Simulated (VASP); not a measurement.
## Geometry relaxation, with input and output: Si3C (part 1 of 3)

System: Si3C (4 atoms in the cell).
Method: Kohn-Sham DFT of a periodic cell, PBEsol, VASP PAW PBE potentials, recommended, no spin polarisation (VASP 6.6.1).

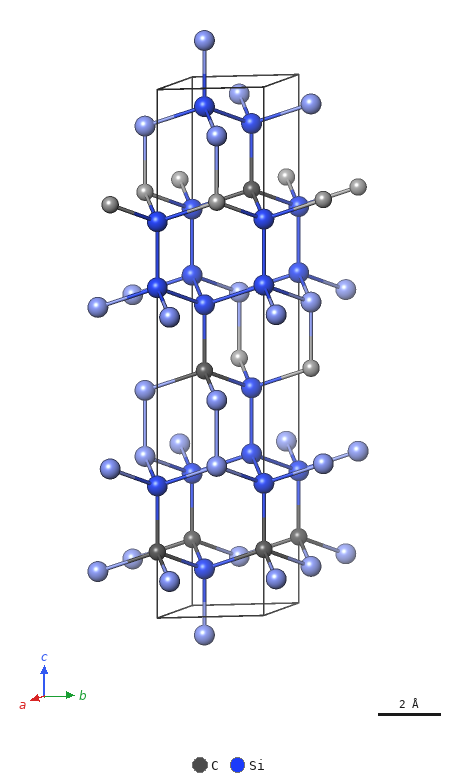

Figure 1. The structure as given in the input (ball-and-stick view of the cell 3 times as large as that of the calculation, set on its symmetry axes, seen slightly off an axis; neighbours outside the cell are drawn fainter).

**Key numbers**

| quantity | value |
| --- | --- |
| outcome | converged |
| space group (tolerance 0.01 Å) | R3m (160) |
| electrons treated | 16 |
| free energy | −26.1377 eV |
| Fermi energy | 8.943 eV |
| gap on the k-point mesh | none (metallic) |
| pressure | 0.01 GPa |
| final volume | 53.89 Å³ |
| largest force (length of the vector) at the end | 0.003 eV/Å |
| final cell | a = 3.258 Å, b = 3.258 Å, c = 6.156 Å, α = 74.65°, β = 74.65°, γ = 60.00° |
| hardware | 1 thread of Intel Xeon @ 2.90GHz (Ice Lake), 64 GiB of memory available, shared host |
| wall time | 55 s |
| peak memory | 0.12 GiB |

**Remarks**

The volume changed by more than 5 % on the plane waves of the start, so the result carries a basis error; a second relaxation from the end is advised.

**INCAR**
```
ALGO = Normal
EDIFF = 1E-7
EDIFFG = -0.005
ENCUT = 200
GGA = PS
IBRION = 2
ISIF = 3
ISMEAR = 0
LASPH = True
LCHARG = False
LREAL = False
LWAVE = False
NELM = 80
NSW = 40
PREC = Accurate
SIGMA = 0.02
```

**KPOINTS**
```
k-points
0
Gamma
  8 8 8
```

**POSCAR**
```
Si3C
1.0
    0.0000000000     -2.4872308900     -2.4872308900
   -2.4872308900      0.0000000000     -2.4872308900
    2.4872308900      2.4872308900     -4.9744617800
C Si
1 3
Direct
    0.8750000000      0.8750000000      0.3750000000
    0.3750000000      0.3750000000      0.8750000000
    0.7500000000      0.7500000000      0.7500000000
    0.2500000000      0.2500000000      0.2500000000
```

Launched with:
```bash
mpirun -np 1 vasp_std > vasp.out
```

**OSZICAR**
```
N       E                     dE             d eps       ncg     rms          rms(c)
DAV:   1     0.898993963670E+01    0.89899E+01   -0.36981E+03  1576   0.521E+02
DAV:   2    -0.242260821070E+02   -0.33216E+02   -0.30696E+02  2208   0.112E+02
DAV:   3    -0.255459544401E+02   -0.13199E+01   -0.13054E+01  2020   0.219E+01
DAV:   4    -0.255635010700E+02   -0.17547E-01   -0.17536E-01  1896   0.280E+00
DAV:   5    -0.255639117200E+02   -0.41065E-03   -0.41048E-03  2056   0.367E-01    0.102E+01
DAV:   6    -0.248574578196E+02    0.70645E+00   -0.11603E+00  1888   0.591E+00    0.613E+00
DAV:   7    -0.246700595034E+02    0.18740E+00   -0.30812E-01  2016   0.406E+00    0.180E+00
DAV:   8    -0.246639916856E+02    0.60678E-02   -0.62295E-02  1968   0.171E+00    0.536E-01
DAV:   9    -0.246630380510E+02    0.95363E-03   -0.29822E-03  1932   0.456E-01    0.280E-01
DAV:  10    -0.246629600206E+02    0.78030E-04   -0.15883E-03  1980   0.297E-01    0.673E-02
DAV:  11    -0.246629907901E+02   -0.30770E-04   -0.23643E-04  1832   0.118E-01    0.280E-02
DAV:  12    -0.246629994676E+02   -0.86775E-05   -0.21093E-05  1984   0.354E-02    0.962E-03
DAV:  13    -0.246629998018E+02   -0.33417E-06   -0.30386E-06  1992   0.117E-02    0.259E-03
DAV:  14    -0.246629998283E+02   -0.26524E-07   -0.27764E-07  1772   0.411E-03
   1 F= -.24663000E+02 E0= -.24662958E+02  d E =-.246630E+02
       N       E                     dE             d eps       ncg     rms          rms(c)
DAV:   1    -0.258279549224E+02   -0.11650E+01   -0.24327E+01  1576   0.352E+01    0.278E+00
DAV:   2    -0.258830236040E+02   -0.55069E-01   -0.17014E+00  2040   0.987E+00    0.126E+00
DAV:   3    -0.258533523470E+02    0.29671E-01   -0.91812E-02  1712   0.202E+00    0.628E-01
DAV:   4    -0.258478732784E+02    0.54791E-02   -0.12899E-02  2016   0.798E-01    0.397E-01
DAV:   5    -0.258468552109E+02    0.10181E-02   -0.31303E-03  1980   0.387E-01    0.169E-01
DAV:   6    -0.258468809581E+02   -0.25747E-04   -0.33011E-04  1848   0.134E-01    0.638E-02
DAV:   7    -0.258468849301E+02   -0.39720E-05   -0.33809E-05  1972   0.420E-02    0.995E-03
DAV:   8    -0.258468839026E+02    0.10275E-05   -0.35309E-06  1988   0.158E-02    0.604E-03
DAV:   9    -0.258468840500E+02   -0.14737E-06   -0.10974E-06  2004   0.714E-03    0.173E-03
DAV:  10    -0.258468839469E+02    0.10301E-06   -0.12831E-07  1252   0.298E-03    0.519E-04
DAV:  11    -0.258468839399E+02    0.70304E-08   -0.42941E-08  1008   0.158E-03
   2 F= -.25846884E+02 E0= -.25846813E+02  d E =-.118388E+01
       N       E                     dE             d eps       ncg     rms          rms(c)
DAV:   1    -0.258521941974E+02   -0.53103E-02   -0.10401E-01  1572   0.228E+00    0.207E-01
DAV:   2    -0.258518258666E+02    0.36833E-03   -0.62873E-03  1944   0.638E-01    0.779E-02
DAV:   3    -0.258517235506E+02    0.10232E-03   -0.41230E-04  1860   0.149E-01    0.505E-02
DAV:   4    -0.258516876183E+02    0.35932E-04   -0.63974E-05  1980   0.567E-02    0.262E-02
DAV:   5    -0.258516849169E+02    0.27014E-05   -0.10941E-05  1764   0.223E-02    0.121E-02
DAV:   6    -0.258516856100E+02   -0.69308E-06   -0.95430E-07  2012   0.724E-03    0.292E-03
DAV:   7    -0.258516856966E+02   -0.86640E-07   -0.15809E-07  1296   0.329E-03
   3 F= -.25851686E+02 E0= -.25851460E+02  d E =-.118869E+01
       N       E                     dE             d eps       ncg     rms          rms(c)
DAV:   1    -0.260707083075E+02   -0.21902E+00   -0.31057E+00  1720   0.130E+01    0.125E+00
DAV:   2    -0.260462386141E+02    0.24470E-01   -0.13633E-01  1992   0.276E+00    0.614E-01
DAV:   3    -0.260333061451E+02    0.12932E-01   -0.34241E-02  1916   0.131E+00    0.215E-01
DAV:   4    -0.260326555162E+02    0.65063E-03   -0.40183E-03  1908   0.509E-01    0.213E-01
DAV:   5    -0.260324842467E+02    0.17127E-03   -0.61727E-04  2048   0.178E-01    0.124E-01
DAV:   6    -0.260324558193E+02    0.28427E-04   -0.13951E-04  1948   0.915E-02    0.223E-02
DAV:   7    -0.260324559865E+02   -0.16721E-06   -0.22225E-05  1752   0.337E-02    0.972E-03
DAV:   8    -0.260324563240E+02   -0.33750E-06   -0.77253E-07  2088   0.684E-03    0.458E-03
DAV:   9    -0.260324563279E+02   -0.38540E-08   -0.38530E-07  1856   0.515E-03
   4 F= -.26032456E+02 E0= -.26032242E+02  d E =-.180771E+00
       N       E                     dE             d eps       ncg     rms          rms(c)
DAV:   1    -0.260386783567E+02   -0.62220E-02   -0.70176E-01  1728   0.605E+00    0.556E-01
DAV:   2    -0.260354259682E+02    0.32524E-02   -0.31780E-02  2004   0.130E+00    0.276E-01
DAV:   3    -0.260330298896E+02    0.23961E-02   -0.37658E-03  1856   0.439E-01    0.968E-02
DAV:   4    -0.260328930371E+02    0.13685E-03   -0.66657E-04  1944   0.179E-01    0.685E-02
DAV:   5    -0.260328812081E+02    0.11829E-04   -0.68959E-05  1908   0.646E-02    0.331E-02
DAV:   6    -0.260328812016E+02    0.65265E-08   -0.83476E-06  1812   0.215E-02    0.880E-03
DAV:   7    -0.260328815185E+02   -0.31695E-06   -0.68886E-07  1936   0.619E-03    0.250E-03
DAV:   8    -0.260328816492E+02   -0.13069E-06   -0.13523E-07  1124   0.300E-03    0.869E-04
DAV:   9    -0.260328816646E+02   -0.15386E-07   -0.34011E-08   860   0.147E-03
   5 F= -.26032882E+02 E0= -.26032831E+02  d E =-.181196E+00
       N       E                     dE             d eps       ncg     rms          rms(c)
DAV:   1    -0.260442270311E+02   -0.11345E-01   -0.20684E-01  1724   0.326E+00    0.303E-01
DAV:   2    -0.260432509996E+02    0.97603E-03   -0.94848E-03  2016   0.707E-01    0.149E-01
DAV:   3    -0.260425773636E+02    0.67364E-03   -0.10330E-03  1844   0.230E-01    0.518E-02
DAV:   4    -0.260425299985E+02    0.47365E-04   -0.19588E-04  1968   0.971E-02    0.333E-02
DAV:   5    -0.260425260759E+02    0.39227E-05   -0.19109E-05  1912   0.337E-02    0.157E-02
DAV:   6    -0.260425253817E+02    0.69418E-06   -0.20137E-06  1824   0.106E-02    0.421E-03
DAV:   7    -0.260425251614E+02    0.22026E-06   -0.15536E-07  1164   0.300E-03    0.119E-03
DAV:   8    -0.260425250817E+02    0.79714E-07   -0.31222E-08   952   0.153E-03
   6 F= -.26042525E+02 E0= -.26042484E+02  d E =-.190839E+00
       N       E                     dE             d eps       ncg     rms          rms(c)
DAV:   1    -0.262085928296E+02   -0.16607E+00   -0.48030E+00  1732   0.170E+01    0.159E+00
DAV:   2    -0.261529349325E+02    0.55658E-01   -0.21909E-01  1936   0.361E+00    0.778E-01
DAV:   3    -0.261262172401E+02    0.26718E-01   -0.57333E-02  1888   0.172E+00    0.206E-01
DAV:   4    -0.261261346232E+02    0.82617E-04   -0.81588E-03  1932   0.627E-01    0.160E-01
DAV:   5    -0.261260628055E+02    0.71818E-04   -0.16717E-04  1884   0.965E-02    0.887E-02
DAV:   6    -0.261260382780E+02    0.24527E-04   -0.63281E-05  1916   0.557E-02    0.112E-02
DAV:   7    -0.261260384454E+02   -0.16735E-06   -0.68516E-06  1796   0.181E-02    0.608E-03
DAV:   8    -0.261260386197E+02   -0.17430E-06   -0.24899E-07  1824   0.393E-03    0.358E-03
DAV:   9    -0.261260388321E+02   -0.21242E-06   -0.53069E-08   980   0.182E-03    0.414E-04
DAV:  10    -0.261260388277E+02    0.43356E-08   -0.14429E-08   944   0.966E-04
   7 F= -.26126039E+02 E0= -.26125914E+02  d E =-.835137E-01
       N       E                     dE             d eps       ncg     rms          rms(c)
DAV:   1    -0.261260530781E+02   -0.14246E-04   -0.47929E-04  1788   0.168E-01    0.157E-02
DAV:   2    -0.261260475348E+02    0.55434E-05   -0.21311E-05  1916   0.358E-02    0.778E-03
DAV:   3    -0.261260447682E+02    0.27666E-05   -0.57035E-06  1912   0.173E-02    0.206E-03
DAV:   4    -0.261260447602E+02    0.79531E-08   -0.82622E-07  1828   0.630E-03
   8 F= -.26126045E+02 E0= -.26125912E+02  d E =-.835197E-01
       N       E                     dE             d eps       ncg     rms          rms(c)
DAV:   1    -0.261346491832E+02   -0.86044E-02   -0.23012E-01  1560   0.393E+00    0.213E-01
DAV:   2    -0.261344606724E+02    0.18851E-03   -0.44468E-03  2032   0.507E-01    0.791E-02
DAV:   3    -0.261343700578E+02    0.90615E-04   -0.24409E-04  1820   0.115E-01    0.380E-02
DAV:   4    -0.261343519029E+02    0.18155E-04   -0.56361E-05  1988   0.514E-02    0.121E-02
DAV:   5    -0.261343512497E+02    0.65313E-06   -0.55995E-06  1996   0.183E-02    0.411E-03
DAV:   6    -0.261343512355E+02    0.14250E-07   -0.11640E-06  1960   0.787E-03    0.228E-03
DAV:   7    -0.261343512247E+02    0.10828E-07   -0.99210E-08  1056   0.268E-03
   9 F= -.26134351E+02 E0= -.26134232E+02  d E =-.830646E-02
       N       E                     dE             d eps       ncg     rms          rms(c)
DAV:   1    -0.261357029963E+02   -0.13518E-02   -0.61986E-02  1560   0.204E+00    0.118E-01
DAV:   2    -0.261355895797E+02    0.11342E-03   -0.12449E-03  1968   0.279E-01    0.382E-02
DAV:   3    -0.261355718667E+02    0.17713E-04   -0.65756E-05  1916   0.580E-02    0.224E-02
DAV:   4    -0.261355662967E+02    0.55700E-05   -0.14649E-05  2012   0.280E-02    0.638E-03
DAV:   5    -0.261355664341E+02   -0.13744E-06   -0.21933E-06  1808   0.104E-02    0.216E-03
DAV:   6    -0.261355663951E+02    0.39037E-07   -0.10934E-07  1128   0.249E-03
  10 F= -.26135566E+02 E0= -.26135412E+02  d E =-.952163E-02
       N       E                     dE             d eps       ncg     rms          rms(c)
DAV:   1    -0.261374812282E+02   -0.19148E-02   -0.10858E-01  1564   0.271E+00    0.102E-01
DAV:   2    -0.261374384031E+02    0.42825E-04   -0.16624E-03  1996   0.293E-01    0.564E-02
DAV:   3    -0.261373997227E+02    0.38680E-04   -0.93739E-05  1816   0.755E-02    0.259E-02
DAV:   4    -0.261373894206E+02    0.10302E-04   -0.19311E-05  1948   0.297E-02    0.547E-03
DAV:   5    -0.261373887301E+02    0.69053E-06   -0.11276E-06  1904   0.806E-03    0.419E-03
DAV:   6    -0.261373882488E+02    0.48123E-06   -0.13043E-07  1124   0.306E-03    0.734E-04
DAV:   7    -0.261373881978E+02    0.51014E-07   -0.30989E-08   964   0.136E-03
  11 F= -.26137388E+02 E0= -.26137245E+02  d E =-.182180E-02
       N       E                     dE             d eps       ncg     rms          rms(c)
DAV:   1    -0.261373973941E+02   -0.91452E-05   -0.60328E-04  1564   0.202E-01    0.760E-03
DAV:   2    -0.261373970701E+02    0.32392E-06   -0.93499E-06  2000   0.220E-02    0.411E-03
DAV:   3    -0.261373967429E+02    0.32722E-06   -0.51946E-07  1788   0.563E-03    0.189E-03
DAV:   4    -0.261373965761E+02    0.16677E-06   -0.99162E-08  1080   0.225E-03    0.361E-04
DAV:   5    -0.261373965360E+02    0.40176E-07   -0.16229E-08   896   0.948E-04
  12 F= -.26137397E+02 E0= -.26137255E+02  d E =-.183014E-02
       N       E                     dE             d eps       ncg     rms          rms(c)
DAV:   1    -0.261377247046E+02   -0.32813E-03   -0.39521E-03  1692   0.474E-01    0.496E-02
DAV:   2    -0.261376623382E+02    0.62366E-04   -0.19862E-04  1968   0.108E-01    0.247E-02
DAV:   3    -0.261376338611E+02    0.28477E-04   -0.60770E-05  1928   0.560E-02    0.579E-03
DAV:   4    -0.261376337757E+02    0.85387E-07   -0.85332E-06  1952   0.204E-02    0.361E-03
DAV:   5    -0.261376337261E+02    0.49609E-07   -0.21682E-07  1480   0.340E-03
  13 F= -.26137634E+02 E0= -.26137497E+02  d E =-.237190E-03
       N       E                     dE             d eps       ncg     rms          rms(c)
DAV:   1    -0.261376723081E+02   -0.38532E-04   -0.69063E-04  1700   0.198E-01    0.206E-02
DAV:   2    -0.261376615079E+02    0.10800E-04   -0.34945E-05  1968   0.452E-02    0.103E-02
DAV:   3    -0.261376564924E+02    0.50156E-05   -0.10612E-05  1928   0.234E-02    0.244E-03
DAV:   4    -0.261376564801E+02    0.12250E-07   -0.14987E-06  1944   0.853E-03    0.150E-03
DAV:   5    -0.261376564750E+02    0.51446E-08   -0.35608E-08  1028   0.143E-03
  14 F= -.26137656E+02 E0= -.26137523E+02  d E =-.259939E-03
       N       E                     dE             d eps       ncg     rms          rms(c)
DAV:   1    -0.261376974636E+02   -0.40983E-04   -0.48159E-04  1756   0.154E-01    0.157E-02
DAV:   2    -0.261376937186E+02    0.37450E-05   -0.18286E-05  1908   0.316E-02    0.819E-03
DAV:   3    -0.261376916608E+02    0.20578E-05   -0.31806E-06  1868   0.115E-02    0.248E-03
DAV:   4    -0.261376916572E+02    0.35725E-08   -0.23670E-07  1656   0.352E-03
  15 F= -.26137692E+02 E0= -.26137567E+02  d E =-.351823E-04
       N       E                     dE             d eps       ncg     rms          rms(c)
DAV:   1    -0.261376925848E+02   -0.92398E-06   -0.14863E-05  1780   0.271E-02    0.291E-03
DAV:   2    -0.261376925081E+02    0.76677E-07   -0.60274E-07  1928   0.568E-03
  16 F= -.26137693E+02 E0= -.26137569E+02  d E =-.360331E-04
       N       E                     dE             d eps       ncg     rms          rms(c)
DAV:   1    -0.261377028608E+02   -0.10276E-04   -0.40881E-04  1644   0.163E-01    0.112E-02
DAV:   2    -0.261377008599E+02    0.20009E-05   -0.14072E-05  1992   0.289E-02    0.553E-03
DAV:   3    -0.261376996438E+02    0.12161E-05   -0.21774E-06  1844   0.109E-02    0.201E-03
DAV:   4    -0.261376995902E+02    0.53637E-07   -0.43697E-07  1680   0.462E-03
  17 F= -.26137700E+02 E0= -.26137577E+02  d E =-.708209E-05
```

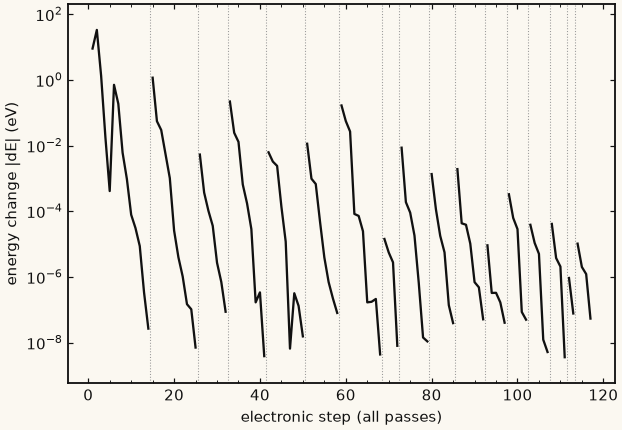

Figure 2. Convergence of the self-consistent field: energy change |dE| against the electronic step. Each stretch between dotted lines is the SCF of one geometry step of a relaxation. The 17 ionic steps take 2 to 14 electronic steps each. The density is held fixed in the first few steps, and dE rises again when its update begins.

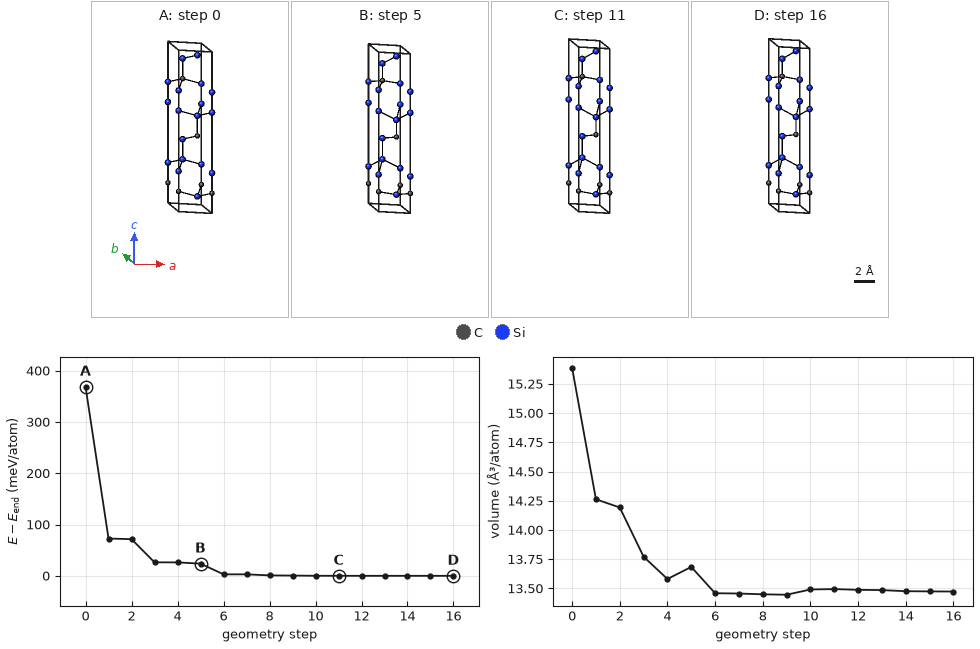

Figure 3. Frames of the relaxation (ball-and-stick view of the cell 3 times as large as that of the calculation, set on its symmetry axes, seen slightly off an axis) above the curves, on which the letters mark them (steps are counted from 0).

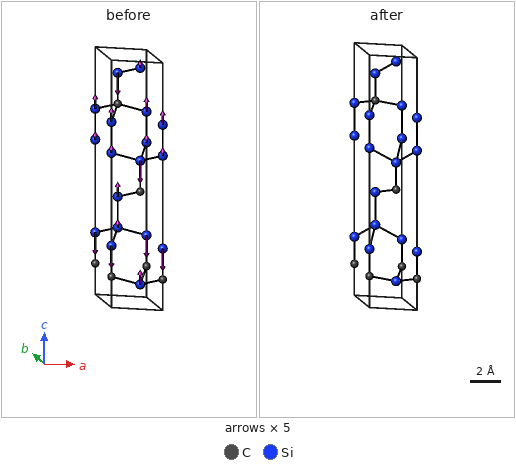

Figure 4. Before (left) and after (right) the relaxation, at one scale (ball-and-stick view of the cell 3 times as large as that of the calculation, set on its symmetry axes, seen slightly off an axis). The pink arrows give the displacements (without the part carried along by the change of the cell), magnified 5 times. Si3 moves most relative to the cell: 0.32 Å. By element the largest moves are Si 0.32 Å, C 0.01 Å. Cell: a = b 3.517 → 3.258 Å (−7.4 %), c 17.232 → 17.585 Å (+2.0 %). Volume −12.4 %. Distances before and after: C1–Si3 2.154 → 1.885 Å, C1–Si4 2.154 → 1.951 Å, Si2–Si4 2.154 → 2.285 Å, Si2–Si3 2.154 → 2.218 Å. Among the angles that change: Si3–Si2–Si3 109.5° → 94.5°, C1–Si3–Si2 109.5° → 122.0°, Si3–Si2–Si4 109.5° → 122.0°. The space group stays R3m (No. 160). After 16 geometry steps the energy has fallen by 369 meV per atom. (Atoms are counted from 1 in the order of the input.)

**Parts of OUTCAR**
```
EDIFF = 1E-7
   EDIFFG = -0.005
   ENCUT = 200
   GGA = PS
   IBRION = 2
   ISIF = 3
   ISMEAR = 0
   LASPH = True
   LREAL = False
   NELM = 80
   NSW = 40
   PREC = Accurate

 ion  position               nearest neighbor table
   1  0.875  0.875  0.375-   3 2.15   4 2.15   4 2.15   4 2.15
   2  0.375  0.375  0.875-   3 2.15   4 2.15   3 2.15   3 2.15
   3  0.750  0.750  0.750-   2 2.15   2 2.15   1 2.15   2 2.15
   4  0.250  0.250  0.250-   1 2.15   1 2.15   1 2.15   2 2.15

  LATTYP: Found a trigonal (rhomboedric) cell.
 ALAT       =     6.0924465530
 COS(alpha) =     0.8333333333

  Lattice vectors:

 A1 = (   2.4872308900,   4.9744617800,  -2.4872308900)
 A2 = (   4.9744617800,   2.4872308900,  -2.4872308900)
 A3 = (   2.4872308900,   2.4872308900,  -4.9744617800)

Analysis of symmetry for initial positions (statically):
=====================================================================
 Subroutine PRICEL returns:
 Original cell was already a primitive cell.

 Routine SETGRP: Setting up the symmetry group for a
 trigonal (rhombohedral) supercell.

 Subroutine GETGRP returns: Found  6 space group operations
 (whereof  6 operations were pure point group operations)
 out of a pool of 12 trial point group operations.

The static configuration has the point symmetry C_3v.

Analysis of symmetry for dynamics (positions and initial velocities):
=====================================================================
 Subroutine PRICEL returns:
 Original cell was already a primitive cell.

 Routine SETGRP: Setting up the symmetry group for a
 trigonal (rhombohedral) supercell.
```

(Continued in part 2 of 3.)

Refining the calculation:

A setting needs another look in the VASP run above. ENCUT = 200 eV lies below the default cutoff (ENMAX) of the C potential. An incomplete basis shows most in the stress, where it acts as a false pressure (Pulay stress), and so also in a relaxed cell. The usual choice for stresses is about 1.3 times the largest ENMAX.

So the calculation was run again with this line in the INCAR, all else as before:

```
ENCUT = 520
```

|  | first run | second run |
| --- | --- | --- |
| relaxed volume per atom (Å³) | 13.47 | 14.32 |
| relaxed length of the first cell vector (Å) | 3.258 | 3.332 |
| relaxed length of the third cell vector (Å) | 6.156 | 6.262 |

With the change the relaxed volume per atom grows by 0.85 Å³ (6.3 %). As far as this setting goes, the second run's values are the better ones. But the second run ends far from its input cell, whose plane waves it kept, so it should be relaxed again from there. The other settings and the input cell are as before, and weren't tested.

Both runs used VASP 6.6.1, the later one in a build with local bug fixes that don't change this comparison. The second took 208 s on one core of an Intel Xeon 6975P-C, on a shared host.
